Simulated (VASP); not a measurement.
## Mo: geometry relaxation (part 3 of 3)

Mo (Im-3m, 1 atom in the cell); Kohn-Sham DFT of a periodic cell, PBE, VASP PAW PBE potentials, recommended, no spin polarisation (VASP 6.6.1); cutoff 200 eV, 18×18×18 k-mesh, Gaussian smearing of 0.1 eV. The structure derives from an entry of the Crystallography Open Database.

Geometry of the input (Å; fractional positions):
```
-1.5734  1.5734  1.5734
1.5734  -1.5734  1.5734
1.5734  1.5734  -1.5734
Mo 0.0000  0.0000  0.0000
```

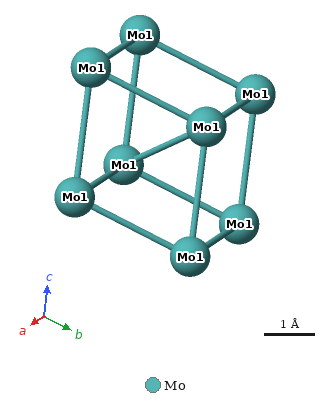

**Figure 1.** The geometry at step 7, counting from 0 (ball-and-stick view of the cell of the calculation, seen slightly off an axis; atoms are numbered from 1 in the order of the input).

Parts of OUTCAR, continued:
```
 -----------------------------------------------------------------------------
  energy-cutoff  :      200.00
  volume of cell :       14.33
      direct lattice vectors                 reciprocal lattice vectors
    -1.529998485  1.529998485  1.529998485     0.000000000  0.326797709  0.326797709
     1.529998485 -1.529998485  1.529998485     0.326797709  0.000000000  0.326797709
     1.529998485  1.529998485 -1.529998485     0.326797709  0.326797709  0.000000000

 POSITION                                       TOTAL-FORCE (eV/Angst)
 -----------------------------------------------------------------------------------
      0.00000      3.06000      0.00000        -0.000000     -0.000000     -0.000000
 -----------------------------------------------------------------------------------
    total drift:                               -0.000000      0.000000      0.000000

  FREE ENERGIE OF THE ION-ELECTRON SYSTEM (eV)
  ---------------------------------------------------
  free  energy   TOTEN  =       -10.9178362448 eV

  energy  without entropy=      -10.9155609560  energy(sigma->0) =      -10.91669860

[... ionic steps 4 to 12 ...]

--------------------------------------- Ionic step       13  -------------------------------------------

 number of electron      14.0000017 magnetization

------------------------ aborting loop because EDIFF is reached ----------------------------------------

  FORCE on cell =-STRESS in cart. coord.  units (eV):
  Direction    XX          YY          ZZ          XY          YZ          ZX
  --------------------------------------------------------------------------------------
  -------------------------------------------------------------------------------------
  Total       -0.0357312     -0.0357312     -0.0357312     -0.0000000     -0.0000000      0.0000000
  in kB       -4.1095248     -4.1095248     -4.1095248     -0.0000000     -0.0000000      0.0000000
  external PRESSURE =      -4.1095248 kB  Pullay stress =       0.0000000 kB

 VOLUME and BASIS-vectors are now :
 -----------------------------------------------------------------------------
  energy-cutoff  :      200.00
  volume of cell :       13.93
      direct lattice vectors                 reciprocal lattice vectors
    -1.515777472  1.515777472  1.515777472     0.000000000  0.329863723  0.329863723
     1.515777472 -1.515777472  1.515777472     0.329863723  0.000000000  0.329863723
     1.515777472  1.515777472 -1.515777472     0.329863723  0.329863723  0.000000000

 POSITION                                       TOTAL-FORCE (eV/Angst)
 -----------------------------------------------------------------------------------
     -0.00000      0.00000      0.00000        -0.000000      0.000000     -0.000000
 -----------------------------------------------------------------------------------
    total drift:                               -0.000000     -0.000000     -0.000000

  FREE ENERGIE OF THE ION-ELECTRON SYSTEM (eV)
  ---------------------------------------------------
  free  energy   TOTEN  =       -11.0782539588 eV

  energy  without entropy=      -11.0762746153  energy(sigma->0) =      -11.07726429

--------------------------------------- Ionic step       14  -------------------------------------------

 number of electron      14.0000017 magnetization

------------------------ aborting loop because EDIFF is reached ----------------------------------------

  FORCE on cell =-STRESS in cart. coord.  units (eV):
  Direction    XX          YY          ZZ          XY          YZ          ZX
  --------------------------------------------------------------------------------------
  -------------------------------------------------------------------------------------
  Total       -0.0072747     -0.0072747     -0.0072747      0.0000000      0.0000000      0.0000000
  in kB       -0.8370779     -0.8370779     -0.8370779      0.0000000      0.0000000      0.0000000
  external PRESSURE =      -0.8370779 kB  Pullay stress =       0.0000000 kB

 VOLUME and BASIS-vectors are now :
 -----------------------------------------------------------------------------
  energy-cutoff  :      200.00
  volume of cell :       13.92
      direct lattice vectors                 reciprocal lattice vectors
    -1.515536576  1.515536576  1.515536576     0.000000000  0.329916155  0.329916155
     1.515536576 -1.515536576  1.515536576     0.329916155  0.000000000  0.329916155
     1.515536576  1.515536576 -1.515536576     0.329916155  0.329916155  0.000000000

 POSITION                                       TOTAL-FORCE (eV/Angst)
 -----------------------------------------------------------------------------------
     -0.00000      0.00000      0.00000         0.000000     -0.000000     -0.000000
 -----------------------------------------------------------------------------------
    total drift:                               -0.000000     -0.000000     -0.000000

  FREE ENERGIE OF THE ION-ELECTRON SYSTEM (eV)
  ---------------------------------------------------
  free  energy   TOTEN  =       -11.0782646343 eV

  energy  without entropy=      -11.0762793804  energy(sigma->0) =      -11.07727201

--------------------------------------- Ionic step       15  -------------------------------------------

 number of electron      14.0000017 magnetization

 Free energy of the ion-electron system (eV)
  ---------------------------------------------------
  ext. energy  EPLUGINS =         0.00000000
  ---------------------------------------------------
  free energy    TOTEN  =       -11.07826521 eV

  energy without entropy =      -11.07627846  energy(sigma->0) =      -11.07727183

 E-fermi :  14.5906     XC(G=0): -14.0535

 val. band max:       14.5511060657   @ k =  -0.3889   0.4444   0.2778
 cond. band min:      14.6164768257   @ k =  -0.3333   0.3889   0.2778
 fundamental gap:      0.0653707600
 Fermi energy:        14.5905737007

 k-point     1 :       0.0000    0.0000    0.0000
  band No.  band energies     occupation
      1     -46.8791      2.00000
      2     -19.7037      2.00000
      3     -19.7037      2.00000
      4     -19.7037      2.00000
      5       6.9896      2.00000
      6      12.9695      2.00000
      7      12.9695      2.00000
      8      12.9695      2.00000
      9      16.4256      0.00000
     10      16.4256      0.00000
     11      29.6431      0.00000

 k-point     2 :       0.0556    0.0000    0.0000
  band No.  band energies     occupation
      1     -46.8669      2.00000
      2     -19.7614      2.00000
      3     -19.7195      2.00000
      4     -19.7026      2.00000
      5       7.1467      2.00000
      6      12.8780      2.00000
      7      12.9574      2.00000
      8      13.1215      2.00000
      9      16.2823      0.00000
     10      16.4283      0.00000
     11      29.7705      0.00000

 k-point     3 :       0.1111    0.0000    0.0000
  band No.  band energies     occupation
      1     -46.8317      2.00000
      2     -20.0209      2.00000
      3     -19.7888      2.00000
      4     -19.7116      2.00000
      5       7.5888      2.00000
      6      12.6140      2.00000
      7      12.8610      2.00000
      8      13.5460      2.00000
      9      15.9658      0.00000
     10      16.4186      0.00000
     11      30.0863      0.00000

 k-point     4 :       0.1667    0.0000    0.0000
  band No.  band energies     occupation
      1     -46.7773      2.00000
      2     -20.3046      2.00000
      3     -19.9055      2.00000
      4     -19.7139      2.00000
      5       8.2168      2.00000
      6      12.2431      2.00000
      7      12.7415      2.00000
      8      14.2513      2.00000
      9      15.7236      0.00000
     10      16.4505      0.00000
     11      30.3705      0.00000

 k-point     5 :       0.2222    0.0000    0.0000
  band No.  band energies     occupation
      1     -46.7100      2.00000
      2     -20.6443      2.00000
      3     -20.0121      2.00000
      4     -19.7126      2.00000
      5       8.8165      2.00000
      6      11.8312      2.00000
      7      12.7190      2.00000
      8      15.2021      0.00000
      9      15.7307      0.00000
     10      16.5321      0.00000
     11      30.2431      0.00000

 [... the levels of 18 k-points are left out ...]

 k-point    24 :       0.3889    0.1111    0.0000
  band No.  band energies     occupation
      1     -46.4620      2.00000
      2     -21.6232      2.00000
      3     -20.4528      2.00000
      4     -19.8324      2.00000
      5       8.9839      2.00000
      6      10.7614      2.00000
      7      14.7732      0.00982
      8      16.3580      0.00000
      9      17.7628      0.00000
     10      20.8509      0.00000
     11      27.5981      0.00000

 [... further k-points ...]

------------------------ aborting loop because EDIFF is reached ----------------------------------------

  FORCE on cell =-STRESS in cart. coord.  units (eV):
  Direction    XX          YY          ZZ          XY          YZ          ZX
  --------------------------------------------------------------------------------------
  -------------------------------------------------------------------------------------
  Total        0.0003743      0.0003743      0.0003743      0.0000000     -0.0000000      0.0000000
  in kB        0.0430733      0.0430733      0.0430733      0.0000000     -0.0000000      0.0000000
  external PRESSURE =       0.0430733 kB  Pullay stress =       0.0000000 kB

 VOLUME and BASIS-vectors are now :
 -----------------------------------------------------------------------------
  energy-cutoff  :      200.00
  volume of cell :       13.92
      direct lattice vectors                 reciprocal lattice vectors
    -1.515474993  1.515474993  1.515474993     0.000000000  0.329929562  0.329929562
     1.515474993 -1.515474993  1.515474993     0.329929562  0.000000000  0.329929562
     1.515474993  1.515474993 -1.515474993     0.329929562  0.329929562  0.000000000

 POSITION                                       TOTAL-FORCE (eV/Angst)
 -----------------------------------------------------------------------------------
     -0.00000      0.00000      0.00000         0.000000     -0.000000      0.000000
 -----------------------------------------------------------------------------------
    total drift:                               -0.000000     -0.000000      0.000000

  FREE ENERGIE OF THE ION-ELECTRON SYSTEM (eV)
  ---------------------------------------------------
  free  energy   TOTEN  =       -11.0782652102 eV

  energy  without entropy=      -11.0762784597  energy(sigma->0) =      -11.07727183

 reached required accuracy - stopping structural energy minimisation
```

CONTCAR:
```
Mo
   1.00000000000000
    -1.5154749931824771    1.5154749931824771    1.5154749931824771
     1.5154749931824771   -1.5154749931824771    1.5154749931824771
     1.5154749931824771    1.5154749931824771   -1.5154749931824771
  Mo
     1
Direct
     0.0000000000000000    0.0000000000000000    0.0000000000000000

  0.00000000E+00  0.00000000E+00  0.00000000E+00
```

Trajectory as extended XYZ (Å, eV, eV/Å), 15 frames, from step=0 to step=14:
```
1
Lattice="-1.5734 1.5734 1.5734 1.5734 -1.5734 1.5734 1.5734 1.5734 -1.5734" Properties=species:S:1:pos:R:3:forces:R:3 step=0 energy=-10.67797
Mo    0.0000    0.0000    0.0000    0.0000   0.0000   0.0000
1
Lattice="-1.0189 1.0189 1.0189 1.0189 -1.0189 1.0189 1.0189 1.0189 -1.0189" Properties=species:S:1:pos:R:3:forces:R:3 step=1 energy=41.27772
Mo    1.0189   -1.0189    1.0189    0.0000   0.0000   0.0000
1
Lattice="-1.5300 1.5300 1.5300 1.5300 -1.5300 1.5300 1.5300 1.5300 -1.5300" Properties=species:S:1:pos:R:3:forces:R:3 step=2 energy=-10.91784
Mo    0.0000    3.0600    0.0000    0.0000   0.0000   0.0000
1
Lattice="-1.5226 1.5226 1.5226 1.5226 -1.5226 1.5226 1.5226 1.5226 -1.5226" Properties=species:S:1:pos:R:3:forces:R:3 step=3 energy=-11.07223
Mo    1.5226   -1.5226    1.5226    0.0000   0.0000   0.0000
1
Lattice="-1.5153 1.5153 1.5153 1.5153 -1.5153 1.5153 1.5153 1.5153 -1.5153" Properties=species:S:1:pos:R:3:forces:R:3 step=4 energy=-11.07826
Mo    0.0000    0.0000    0.0000    0.0000   0.0000   0.0000
1
Lattice="-1.5164 1.5164 1.5164 1.5164 -1.5164 1.5164 1.5164 1.5164 -1.5164" Properties=species:S:1:pos:R:3:forces:R:3 step=5 energy=-11.07815
Mo    0.0000    0.0000    0.0000    0.0000   0.0000   0.0000
1
Lattice="-1.5163 1.5163 1.5163 1.5163 -1.5163 1.5163 1.5163 1.5163 -1.5163" Properties=species:S:1:pos:R:3:forces:R:3 step=6 energy=-11.07818
Mo    1.5163   -1.5163    1.5163    0.0000   0.0000   0.0000
1
Lattice="-1.5160 1.5160 1.5160 1.5160 -1.5160 1.5160 1.5160 1.5160 -1.5160" Properties=species:S:1:pos:R:3:forces:R:3 step=7 energy=-11.07823
Mo    0.0000    0.0000    0.0000    0.0000   0.0000   0.0000
1
Lattice="-1.5160 1.5160 1.5160 1.5160 -1.5160 1.5160 1.5160 1.5160 -1.5160" Properties=species:S:1:pos:R:3:forces:R:3 step=8 energy=-11.07823
Mo    0.0000    0.0000    0.0000    0.0000   0.0000   0.0000
1
Lattice="-1.5160 1.5160 1.5160 1.5160 -1.5160 1.5160 1.5160 1.5160 -1.5160" Properties=species:S:1:pos:R:3:forces:R:3 step=9 energy=-11.07823
Mo    0.0000    0.0000    0.0000    0.0000   0.0000   0.0000
1
Lattice="-1.5160 1.5160 1.5160 1.5160 -1.5160 1.5160 1.5160 1.5160 -1.5160" Properties=species:S:1:pos:R:3:forces:R:3 step=10 energy=-11.07824
Mo    0.0000    0.0000    0.0000    0.0000   0.0000   0.0000
1
Lattice="-1.5159 1.5159 1.5159 1.5159 -1.5159 1.5159 1.5159 1.5159 -1.5159" Properties=species:S:1:pos:R:3:forces:R:3 step=11 energy=-11.07824
Mo    0.0000    0.0000    0.0000    0.0000   0.0000   0.0000
1
Lattice="-1.5158 1.5158 1.5158 1.5158 -1.5158 1.5158 1.5158 1.5158 -1.5158" Properties=species:S:1:pos:R:3:forces:R:3 step=12 energy=-11.07825
Mo    0.0000    0.0000    0.0000    0.0000   0.0000   0.0000
1
Lattice="-1.5155 1.5155 1.5155 1.5155 -1.5155 1.5155 1.5155 1.5155 -1.5155" Properties=species:S:1:pos:R:3:forces:R:3 step=13 energy=-11.07826
Mo    0.0000    0.0000    0.0000    0.0000   0.0000   0.0000
1
Lattice="-1.5155 1.5155 1.5155 1.5155 -1.5155 1.5155 1.5155 1.5155 -1.5155" Properties=species:S:1:pos:R:3:forces:R:3 step=14 energy=-11.07827
Mo    0.0000    0.0000    0.0000    0.0000   0.0000   0.0000
```

Results in brief:

- outcome: converged
- space group (tolerance 0.01 Å): Im-3m (229)
- electrons treated: 14
- free energy: −11.0783 eV
- Fermi energy: 14.591 eV
- gap on the k-point mesh: none (metallic)
- pressure: 0.00 GPa
- final volume: 13.92 Å³
- largest force (length of the vector) at the end: under 0.001 eV/Å
- final cell: a = 2.625 Å, b = 2.625 Å, c = 2.625 Å, α = 109.47°, β = 109.47°, γ = 109.47°
- wall time: 41 s
- peak memory: 0.12 GiB

Notes:

The volume changed by more than 5 % on the plane waves of the start, so the result carries a basis error; a second relaxation from the end is advised.

Hardware used: one MPI rank of Intel Xeon Platinum 8488C (Sapphire Rapids). The host was shared with other jobs.

Follow-up:

A setting needs another look in the VASP run above. ENCUT = 200 eV lies below the default cutoff (ENMAX) of the Mo_sv potential. An incomplete basis shows most in the stress, where it acts as a false pressure (Pulay stress), and so also in a relaxed cell. The usual choice for stresses is about 1.3 times the largest ENMAX.

So the calculation was run again with this line in the INCAR, and nothing else changed:

```
ENCUT = 320
```

|  | first run | second run |
| --- | --- | --- |
| relaxed volume per atom (Å³) | 13.92 | 15.76 |
| relaxed length of the first cell vector (Å) | 2.625 | 2.735 |

With the change the relaxed volume per atom grows by 1.84 Å³ (13 %). As far as this setting goes, the second run's values are the better ones. The other settings and the input cell are as before, and weren't tested.

Both runs used VASP 6.6.1, the later one in a build with local bug fixes that don't change this comparison. The second took 55 s on one core of an Intel Xeon Platinum 8375C, on a shared host.

The run was launched with:

```sh
cat potpaw_PBE.64/Mo_sv/POTCAR > POTCAR
mpirun -np 1 vasp_std > vasp.out
```
